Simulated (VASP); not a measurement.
Geometry relaxation, with input and output: Ga$_{4}$As$_{3}$N (part 4 of 5)

Ga$_{4}$As$_{3}$N (Cm, 8 atoms in the cell); Kohn-Sham DFT of a periodic cell, LDA, VASP PAW LDA potentials, recommended, no spin polarisation (VASP 6.6.1); cutoff 300 eV, 4×4×2 k-mesh, Gaussian smearing of 0.02 eV. 

Geometry of the input (Å; fractional positions):
```
0.0000  -2.7197  -2.7197
2.7197  5.4394  -2.7197
5.4394  -2.7197  2.7197
Ga 0.7500  0.5000  0.2500
Ga 0.5000  0.0000  0.5000
Ga 0.2500  0.5000  0.7500
Ga 0.0000  0.0000  0.0000
N  0.9375  0.8750  0.3125
As 0.6875  0.3750  0.5625
As 0.4375  0.8750  0.8125
As 0.1875  0.3750  0.0625
```

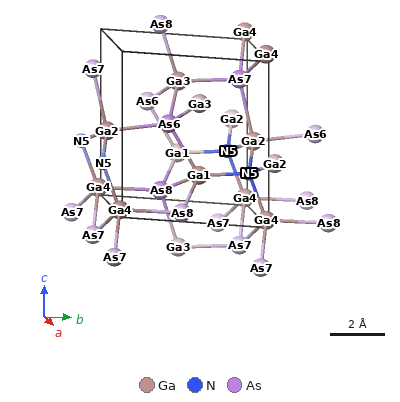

Figure 1. The geometry at step 8, counting from 0 (ball-and-stick view of the cell of the calculation, seen slightly off an axis; neighbours outside the cell are drawn fainter; atoms are numbered from 1 in the order of the input).

Parts of OUTCAR, continued
```
 k-point     4 :       0.0000    0.2500    0.0000
  band No.  band energies     occupation
      1     -11.3787      2.00000
      2     -10.4111      2.00000
      3     -10.3197      2.00000
      4     -10.2989      2.00000
      5     -10.2659      2.00000
      6     -10.2435      2.00000
      7     -10.2304      2.00000
      8     -10.1534      2.00000
      9     -10.1382      2.00000
     10     -10.1183      2.00000
     11     -10.0822      2.00000
     12     -10.0696      2.00000
     13     -10.0578      2.00000
     14     -10.0250      2.00000
     15     -10.0148      2.00000
     16      -9.9832      2.00000
     17      -9.9807      2.00000
     18      -9.9543      2.00000
     19      -9.9097      2.00000
     20      -9.8868      2.00000
     21      -9.2289      2.00000
     22      -7.7059      2.00000
     23      -6.4896      2.00000
     24      -5.8016      2.00000
     25      -2.3275      2.00000
     26      -1.8756      2.00000
     27      -1.6267      2.00000
     28       0.9425      2.00000
     29       1.0556      2.00000
     30       2.2642      2.00000
     31       2.5095      2.00000
     32       2.9857      2.00000
     33       3.1739      2.00000
     34       4.1316      2.00000
     35       4.8875      2.00000
     36       4.9391      1.99999
     37       5.1693      0.00000
     38       6.7892      0.00000
     39       7.2682      0.00000
     40       7.5721      0.00000
     41       7.8253      0.00000
     42       8.8695      0.00000
     43       9.6686      0.00000

 k-point     5 :       0.2500    0.2500    0.0000
  band No.  band energies     occupation
      1     -11.3282      2.00000
      2     -10.4050      2.00000
      3     -10.3280      2.00000
      4     -10.2864      2.00000
      5     -10.2524      2.00000
      6     -10.2398      2.00000
      7     -10.2128      2.00000
      8     -10.1886      2.00000
      9     -10.1296      2.00000
     10     -10.1169      2.00000
     11     -10.0867      2.00000
     12     -10.0820      2.00000
     13     -10.0592      2.00000
     14     -10.0192      2.00000
     15     -10.0046      2.00000
     16      -9.9865      2.00000
     17      -9.9769      2.00000
     18      -9.9638      2.00000
     19      -9.9048      2.00000
     20      -9.8965      2.00000
     21      -8.9238      2.00000
     22      -7.2993      2.00000
     23      -6.2644      2.00000
     24      -5.6056      2.00000
     25      -2.1889      2.00000
     26      -1.9678      2.00000
     27      -1.0747      2.00000
     28      -0.0615      2.00000
     29       0.6548      2.00000
     30       1.0813      2.00000
     31       1.4867      2.00000
     32       2.0471      2.00000
     33       2.5572      2.00000
     34       2.9272      2.00000
     35       3.1765      2.00000
     36       3.8704      2.00000
     37       6.4375      0.00000
     38       7.2828      0.00000
     39       7.9490      0.00000
     40       8.2590      0.00000
     41       8.8730      0.00000
     42       9.3192      0.00000
     43       9.6372      0.00000

 [... the levels of 8 k-points are left out ...]

 k-point    14 :       0.0000    0.5000    0.5000
  band No.  band energies     occupation
      1     -11.3682      2.00000
      2     -10.4033      2.00000
      3     -10.3163      2.00000
      4     -10.2984      2.00000
      5     -10.2773      2.00000
      6     -10.2364      2.00000
      7     -10.2268      2.00000
      8     -10.1547      2.00000
      9     -10.1422      2.00000
     10     -10.1122      2.00000
     11     -10.0705      2.00000
     12     -10.0701      2.00000
     13     -10.0559      2.00000
     14     -10.0426      2.00000
     15     -10.0260      2.00000
     16      -9.9773      2.00000
     17      -9.9703      2.00000
     18      -9.9621      2.00000
     19      -9.9128      2.00000
     20      -9.8875      2.00000
     21      -9.0281      2.00000
     22      -7.4168      2.00000
     23      -6.9150      2.00000
     24      -6.7421      2.00000
     25      -1.3182      2.00000
     26      -0.6890      2.00000
     27      -0.3999      2.00000
     28       0.1102      2.00000
     29       1.0063      2.00000
     30       1.6660      2.00000
     31       2.2321      2.00000
     32       2.6980      2.00000
     33       2.7296      2.00000
     34       3.1581      2.00000
     35       3.8278      2.00000
     36       4.6859      2.00000
     37       5.9340      0.00000
     38       7.4196      0.00000
     39       7.4803      0.00000
     40       7.5925      0.00000
     41       8.2453      0.00000
     42       8.6441      0.00000
     43       9.3688      0.00000

------------------------ aborting loop because EDIFF is reached ----------------------------------------

  FORCE on cell =-STRESS in cart. coord.  units (eV):
  Direction    XX          YY          ZZ          XY          YZ          ZX
  --------------------------------------------------------------------------------------
  -------------------------------------------------------------------------------------
  Total       -0.0245505     -0.0339645     -0.0339645     -0.0147510     -0.0214737      0.0147510
  in kB       -0.2666493     -0.3688963     -0.3688963     -0.1602139     -0.2332312      0.1602145
  external PRESSURE =      -0.3348140 kB  Pullay stress =       0.0000000 kB

 VOLUME and BASIS-vectors are now :
 -----------------------------------------------------------------------------
  energy-cutoff  :      300.00
  volume of cell :      147.51
      direct lattice vectors                 reciprocal lattice vectors
     0.000000000 -2.669984618 -2.669984618     0.047901526 -0.140115564 -0.234418429
     2.611301095  5.310637075 -2.640652457     0.095803052  0.094302865 -0.094302865
     5.210116194 -2.646499818  2.646499818     0.143917978 -0.047264431  0.047264431

 POSITION                                       TOTAL-FORCE (eV/Angst)
 -----------------------------------------------------------------------------------
      2.81519      0.21913     -2.88911        -0.001496      0.001872     -0.001872
      4.88647      2.65806     -2.65806        -0.000301      0.002718     -0.002718
      5.16806     -0.06292      0.06292         0.000383     -0.003738      0.003738
      2.79344      2.47257     -5.14256        -0.004955     -0.000654      0.000654
      3.91914      1.33501     -4.00499         0.000518      0.000226     -0.000226
      3.77130     -1.32417     -1.34581         0.006919      0.001236     -0.001236
      6.51383      1.32931     -1.32931        -0.001783      0.000663     -0.000663
      1.42760      1.29797     -1.29797         0.000715     -0.002322      0.002322
 -----------------------------------------------------------------------------------
    total drift:                               -0.002158     -0.000969      0.001124

  FREE ENERGIE OF THE ION-ELECTRON SYSTEM (eV)
  ---------------------------------------------------
  free  energy   TOTEN  =       -41.5375225957 eV

  energy  without entropy=      -41.5375224943  energy(sigma->0) =      -41.53752255

 reached required accuracy - stopping structural energy minimisation
```

CONTCAR
```
Ga4As3N
   1.00000000000000
     0.0000000000000000   -2.6699846178637272   -2.6699846178637272
     2.6113010952300910    5.3106370751672278   -2.6406524573035015
     5.2101161943027110   -2.6464998180760437    2.6464998180760433
  Ga              N               As
     4     1     3
Direct
     0.7814102819040787    0.5628205638081575    0.2582476702526973
     0.4847317299002605    0.9694634598005210    0.4519881374993884
     0.2416245191724951    0.4832490383449902    0.7497243403511624
     0.9928743872810148    0.9857487745620298    0.0421008956933886
     0.9395215648424897    0.8790431296849796    0.3116428619673359
     0.6816712812232468    0.3633425624464939    0.5417343765349846
     0.4373797522986594    0.8747595045973189    0.8117993063574217
     0.1907864833777548    0.3815729667555095    0.0827624113436214

  0.00000000E+00  0.00000000E+00  0.00000000E+00
  0.00000000E+00  0.00000000E+00  0.00000000E+00
  0.00000000E+00  0.00000000E+00  0.00000000E+00
  0.00000000E+00  0.00000000E+00  0.00000000E+00
  0.00000000E+00  0.00000000E+00  0.00000000E+00
  0.00000000E+00  0.00000000E+00  0.00000000E+00
  0.00000000E+00  0.00000000E+00  0.00000000E+00
  0.00000000E+00  0.00000000E+00  0.00000000E+00
```

Trajectory as extended XYZ (Å, eV, eV/Å), 27 frames, from step=0 to step=26
```
8
Lattice="0.0000 -2.7197 -2.7197 2.7197 5.4394 -2.7197 5.4394 -2.7197 2.7197" Properties=species:S:1:pos:R:3:forces:R:3 step=0 energy=-39.49233
Ga    2.7197    0.0000   -2.7197    1.5463   1.5231  -1.5231
Ga    2.7197   -2.7197    0.0000   -3.1688   0.0383  -0.0383
Ga    5.4394    0.0000    0.0000   -0.0036  -0.0601   0.0601
Ga    0.0000    0.0000    0.0000    1.5818  -1.5587   1.5587
N     4.0795    1.3598   -4.0795   -0.0605   0.0073  -0.0073
As    4.0795   -1.3598   -1.3598   -0.1089   0.1285  -0.1285
As    6.7992    1.3598   -1.3598    0.0007  -0.1523   0.1523
As    1.3598    1.3598   -1.3598    0.2131   0.0739  -0.0739
8
Lattice="-0.0000 -2.6682 -2.6682 2.6362 5.2958 -2.6276 5.2801 -2.6437 2.6437" Properties=species:S:1:pos:R:3:forces:R:3 step=1 energy=-40.68351
Ga    2.7105    0.0572   -2.7254    1.2914   1.4123  -1.4123
Ga    5.1279    2.6417   -2.6417   -1.9725   0.0694  -0.0694
Ga    5.2780   -0.0047    0.0047   -0.2350  -0.2060   0.2060
Ga    2.7103    2.5545   -5.2228    1.3159  -1.3434   1.3434
N     3.9539    1.3066   -3.9748   -0.4027  -0.0008   0.0008
As    3.9535   -1.3295   -1.3387   -0.7136  -0.0711   0.0711
As    6.5968    1.3114   -1.3114    0.1612   0.3336  -0.3336
As    1.3286    1.3239   -1.3239    0.5554  -0.1939   0.1939
8
Lattice="-0.0000 -2.6206 -2.6206 2.5590 5.1631 -2.5425 5.1328 -2.5734 2.5734" Properties=species:S:1:pos:R:3:forces:R:3 step=2 energy=-40.96011
Ga    2.6999    0.1081   -2.7288    0.5212   0.8652  -0.8652
Ga    4.8440    2.5696   -2.5696   -0.4815   0.1029  -0.1029
Ga    5.1288   -0.0090    0.0090   -0.6934  -0.3565   0.3565
Ga    2.6997    2.4037   -5.0244    0.5497  -0.5965   0.5965
N     3.8378    1.2573   -3.8780   -0.1296  -0.0040   0.0040
As    3.8372   -1.3016   -1.3190   -1.3426  -0.3499   0.3499
As    6.4096    1.2667   -1.2667    0.5589   0.9669  -0.9669
As    1.2994    1.2905   -1.2905    1.0173  -0.6281   0.6281
8
Lattice="0.0000 -2.6420 -2.6420 2.5718 5.2169 -2.5749 5.1672 -2.6051 2.6051" Properties=species:S:1:pos:R:3:forces:R:3 step=3 energy=-41.27540
Ga    2.7798    0.1855   -2.8275   -0.5836  -0.5010   0.5010
Ga    4.7561    2.6011   -2.6011    0.8976   0.0994  -0.0994
Ga    5.1426   -0.0227    0.0227   -0.1421  -0.2159   0.2159
Ga    2.7797    2.3675   -5.0095   -0.6112   0.6812  -0.6812
N     3.8543    1.2746   -3.9166    0.6779   0.0220  -0.0220
As    3.8222   -1.3189   -1.3231   -1.3454  -0.1272   0.1272
As    6.4636    1.2992   -1.2992    0.2771   0.4720  -0.4720
As    1.3403    1.2905   -1.2905    0.8297  -0.4305   0.4305
8
Lattice="0.0000 -2.6396 -2.6396 2.5704 5.2108 -2.5712 5.1633 -2.6015 2.6015" Properties=species:S:1:pos:R:3:forces:R:3 step=4 energy=-41.28090
Ga    2.7708    0.1767   -2.8163   -0.4306  -0.3286   0.3286
Ga    4.7660    2.5975   -2.5975    0.7574   0.1021  -0.1021
Ga    5.1410   -0.0212    0.0212   -0.1968  -0.2409   0.2409
Ga    2.7706    2.3716   -5.0112   -0.4572   0.5185  -0.5185
N     3.8524    1.2726   -3.9122    0.5440   0.0152  -0.0152
As    3.8239   -1.3170   -1.3226   -1.3532  -0.1463   0.1463
As    6.4574    1.2955   -1.2955    0.2966   0.5261  -0.5261
As    1.3356    1.2905   -1.2905    0.8399  -0.4462   0.4462
8
Lattice="0.0000 -2.6728 -2.6728 2.6057 5.3025 -2.6296 5.2349 -2.6519 2.6519" Properties=species:S:1:pos:R:3:forces:R:3 step=5 energy=-41.48874
Ga    2.7932    0.1751   -2.8479    0.0946   0.1234  -0.1234
Ga    4.8599    2.6499   -2.6499    0.3692   0.0388  -0.0388
Ga    5.2084   -0.0272    0.0272    0.0095  -0.1672   0.1672
Ga    2.7921    2.4446   -5.1174    0.0006   0.0304  -0.0304
N     3.9201    1.3063   -3.9792   -0.1843  -0.0100   0.0100
As    3.8444   -1.3371   -1.3357   -0.6753  -0.0460   0.0460
As    6.5534    1.3326   -1.3326    0.0042   0.1378  -0.1378
As    1.3735    1.3047   -1.3047    0.3814  -0.1073   0.1073
8
Lattice="0.0000 -2.6763 -2.6763 2.6094 5.3122 -2.6358 5.2425 -2.6573 2.6573" Properties=species:S:1:pos:R:3:forces:R:3 step=6 energy=-41.49057
Ga    2.7956    0.1749   -2.8512    0.1405   0.1611  -0.1611
Ga    4.8698    2.6554   -2.6554    0.3310   0.0323  -0.0323
Ga    5.2155   -0.0279    0.0279    0.0248  -0.1604   0.1604
Ga    2.7943    2.4523   -5.1286    0.0399  -0.0096   0.0096
N     3.9273    1.3099   -3.9862   -0.2437  -0.0133   0.0133
As    3.8465   -1.3392   -1.3371   -0.6102  -0.0364   0.0364
As    6.5635    1.3366   -1.3366   -0.0209   0.1032  -0.1032
As    1.3775    1.3062   -1.3062    0.3385  -0.0769   0.0769
8
Lattice="0.0000 -2.6745 -2.6745 2.6063 5.3050 -2.6305 5.2362 -2.6531 2.6531" Properties=species:S:1:pos:R:3:forces:R:3 step=7 energy=-41.51101
Ga    2.7949    0.1768   -2.8513    0.1058   0.1475  -0.1475
Ga    4.8744    2.6523   -2.6523    0.1582  -0.0128   0.0128
Ga    5.2096   -0.0324    0.0324   -0.0460  -0.1398   0.1398
Ga    2.7910    2.4481   -5.1226    0.0339  -0.0032   0.0032
N     3.9171    1.3063   -3.9808   -0.1230   0.0125  -0.0125
As    3.8239   -1.3395   -1.3350   -0.3331  -0.0018   0.0018
As    6.5555    1.3379   -1.3379   -0.0420   0.0448  -0.0448
As    1.3859    1.3015   -1.3015    0.2462  -0.0471   0.0471
8
Lattice="0.0000 -2.6721 -2.6721 2.6023 5.2957 -2.6236 5.2280 -2.6477 2.6477" Properties=species:S:1:pos:R:3:forces:R:3 step=8 energy=-41.52115
Ga    2.7941    0.1792   -2.8514    0.0604   0.1299  -0.1299
Ga    4.8802    2.6482   -2.6482   -0.0800  -0.0819   0.0819
Ga    5.2021   -0.0381    0.0381   -0.1352  -0.1140   0.1140
Ga    2.7867    2.4428   -5.1149    0.0266   0.0043  -0.0043
N     3.9040    1.3017   -3.9739    0.0375   0.0510  -0.0510
As    3.7948   -1.3398   -1.3323    0.0302   0.0531  -0.0531
As    6.5452    1.3397   -1.3397   -0.0650  -0.0318   0.0318
As    1.3967    1.2954   -1.2954    0.1256  -0.0106   0.0106
8
Lattice="0.0000 -2.6683 -2.6683 2.6070 5.3020 -2.6337 5.2261 -2.6494 2.6494" Properties=species:S:1:pos:R:3:forces:R:3 step=9 energy=-41.52613
Ga    2.7988    0.1903   -2.8586    0.0699   0.0971  -0.0971
Ga    4.8837    2.6529   -2.6529   -0.0453  -0.0386   0.0386
Ga    5.1986   -0.0402    0.0402   -0.0490  -0.0793   0.0793
Ga    2.7922    2.4530   -5.1213    0.0251   0.0318  -0.0318
N     3.9075    1.3119   -3.9802    0.0479   0.0440  -0.0440
As    3.7924   -1.3343   -1.3340   -0.0113   0.0365  -0.0365
As    6.5456    1.3453   -1.3453   -0.0877  -0.0816   0.0816
As    1.4048    1.2974   -1.2974    0.0504  -0.0099   0.0099
8
Lattice="0.0000 -2.6645 -2.6645 2.6117 5.3083 -2.6438 5.2241 -2.6511 2.6511" Properties=species:S:1:pos:R:3:forces:R:3 step=10 energy=-41.52821
Ga    2.8035    0.2014   -2.8658    0.0791   0.0658  -0.0658
Ga    4.8870    2.6576   -2.6576   -0.0151   0.0021  -0.0021
Ga    5.1950   -0.0422    0.0422    0.0335  -0.0469   0.0469
Ga    2.7976    2.4632   -5.1277    0.0247   0.0586  -0.0586
N     3.9110    1.3220   -3.9865    0.0593   0.0376  -0.0376
As    3.7900   -1.3289   -1.3356   -0.0506   0.0208  -0.0208
As    6.5460    1.3508   -1.3508   -0.1074  -0.1291   0.1291
As    1.4128    1.2995   -1.2995   -0.0235  -0.0090   0.0090
8
Lattice="0.0000 -2.6658 -2.6658 2.6106 5.3066 -2.6409 5.2228 -2.6499 2.6499" Properties=species:S:1:pos:R:3:forces:R:3 step=11 energy=-41.53204
Ga    2.8072    0.2054   -2.8712    0.0163   0.0169  -0.0169
Ga    4.8845    2.6544   -2.6544    0.0111   0.0147  -0.0147
Ga    5.1921   -0.0472    0.0472   -0.0196  -0.0466   0.0466
Ga    2.7979    2.4629   -5.1287   -0.0172   0.0472  -0.0472
N     3.9119    1.3222   -3.9880    0.0660   0.0512  -0.0512
As    3.7850   -1.3280   -1.3378   -0.0145   0.0063  -0.0063
As    6.5383    1.3445   -1.3445   -0.0484  -0.0942   0.0942
As    1.4153    1.2977   -1.2977    0.0063   0.0045  -0.0045
8
Lattice="0.0000 -2.6671 -2.6671 2.6094 5.3051 -2.6380 5.2216 -2.6488 2.6488" Properties=species:S:1:pos:R:3:forces:R:3 step=12 energy=-41.53395
Ga    2.8109    0.2094   -2.8765   -0.0456  -0.0318   0.0318
Ga    4.8821    2.6514   -2.6514    0.0360   0.0270  -0.0270
Ga    5.1893   -0.0522    0.0522   -0.0721  -0.0474   0.0474
Ga    2.7982    2.4626   -5.1296   -0.0591   0.0361  -0.0361
N     3.9128    1.3224   -3.9895    0.0741   0.0657  -0.0657
As    3.7801   -1.3271   -1.3399    0.0207  -0.0080   0.0080
As    6.5308    1.3383   -1.3383    0.0099  -0.0597   0.0597
As    1.4177    1.2961   -1.2961    0.0360   0.0181  -0.0181
8
Lattice="0.0000 -2.6677 -2.6677 2.6088 5.3043 -2.6366 5.2210 -2.6482 2.6482" Properties=species:S:1:pos:R:3:forces:R:3 step=13 energy=-41.53421
Ga    2.8127    0.2114   -2.8791   -0.0762  -0.0561   0.0561
Ga    4.8809    2.6499   -2.6499    0.0480   0.0331  -0.0331
Ga    5.1879   -0.0546    0.0546   -0.0980  -0.0482   0.0482
Ga    2.7983    2.4624   -5.1301   -0.0798   0.0304  -0.0304
N     3.9133    1.3225   -3.9902    0.0790   0.0738  -0.0738
As    3.7777   -1.3267   -1.3410    0.0377  -0.0149   0.0149
As    6.5272    1.3353   -1.3353    0.0384  -0.0429   0.0429
As    1.4189    1.2952   -1.2952    0.0509   0.0248  -0.0248
8
Lattice="0.0000 -2.6676 -2.6676 2.6107 5.3086 -2.6410 5.2142 -2.6477 2.6477" Properties=species:S:1:pos:R:3:forces:R:3 step=14 energy=-41.53658
Ga    2.8132    0.2170   -2.8846   -0.0059  -0.0066   0.0066
Ga    4.8810    2.6544   -2.6544    0.0625   0.0318  -0.0318
Ga    5.1783   -0.0587    0.0587   -0.0643  -0.0187   0.0187
Ga    2.7979    2.4705   -5.1381   -0.0531   0.0119  -0.0119
N     3.9184    1.3321   -3.9996   -0.0021   0.0069  -0.0069
As    3.7727   -1.3238   -1.3438    0.0265  -0.0238   0.0238
As    6.5197    1.3327   -1.3327    0.0217  -0.0134   0.0134
As    1.4241    1.2971   -1.2971    0.0148   0.0119  -0.0119
8
Lattice="0.0000 -2.6675 -2.6675 2.6114 5.3101 -2.6425 5.2119 -2.6475 2.6475" Properties=species:S:1:pos:R:3:forces:R:3 step=15 energy=-41.53684
Ga    2.8133    0.2189   -2.8865    0.0176   0.0098  -0.0098
Ga    4.8811    2.6560   -2.6560    0.0683   0.0317  -0.0317
Ga    5.1749   -0.0601    0.0601   -0.0534  -0.0088   0.0088
Ga    2.7977    2.4733   -5.1408   -0.0447   0.0053  -0.0053
N     3.9202    1.3354   -4.0029   -0.0289  -0.0150   0.0150
As    3.7709   -1.3228   -1.3448    0.0225  -0.0269   0.0269
As    6.5171    1.3318   -1.3318    0.0161  -0.0035   0.0035
As    1.4259    1.2978   -1.2978    0.0025   0.0073  -0.0073
8
Lattice="0.0000 -2.6675 -2.6675 2.6116 5.3105 -2.6430 5.2112 -2.6474 2.6474" Properties=species:S:1:pos:R:3:forces:R:3 step=16 energy=-41.53686
Ga    2.8134    0.2195   -2.8871    0.0245   0.0144  -0.0144
Ga    4.8811    2.6565   -2.6565    0.0694   0.0316  -0.0316
Ga    5.1739   -0.0605    0.0605   -0.0498  -0.0056   0.0056
Ga    2.7977    2.4741   -5.1417   -0.0421   0.0032  -0.0032
N     3.9208    1.3364   -4.0039   -0.0368  -0.0213   0.0213
As    3.7704   -1.3225   -1.3451    0.0216  -0.0278   0.0278
As    6.5163    1.3315   -1.3315    0.0144  -0.0003   0.0003
As    1.4264    1.2980   -1.2980   -0.0013   0.0060  -0.0060
```

(Continued in part 5 of 5.)

Cost: the LDA cell relaxation behind this (8 atoms in its input) took 4.1 min of wall time on 2 MPI ranks of Intel Xeon Platinum 8488C (Sapphire Rapids). Command: `mpirun -np 2 vasp_std > vasp.out`. The host was shared, so the time is rough.

Checking the settings:

A setting needs another look in the VASP run above. ENCUT = 300 eV lies below the default cutoff (ENMAX) of the N potential. An incomplete basis shows most in the stress, where it acts as a false pressure (Pulay stress), and so also in a relaxed cell. The usual choice for stresses is about 1.3 times the largest ENMAX.

The run was repeated with this line in the INCAR, all else as before:

```
ENCUT = 520
```

|  | first run | second run |
| --- | --- | --- |
| relaxed volume per atom (Å³) | 18.44 | 18.90 |
| relaxed length of the first cell vector (Å) | 3.776 | 3.808 |
| relaxed length of the second cell vector (Å) | 6.480 | 6.530 |
| relaxed length of the third cell vector (Å) | 6.415 | 6.470 |

With the change the relaxed volume per atom grows by 0.46 Å³ (2.5 %). As far as this setting goes, the second run's values are the better ones. The other settings and the input cell are as before, and weren't tested. The table's cell vectors are those of the input file, which needn't be the axes named or drawn above.

Both runs used VASP 6.6.1, the later one in a build with local bug fixes that don't change this comparison. The second took 16 min on one core of an Intel Xeon 6975P-C, on a shared host.
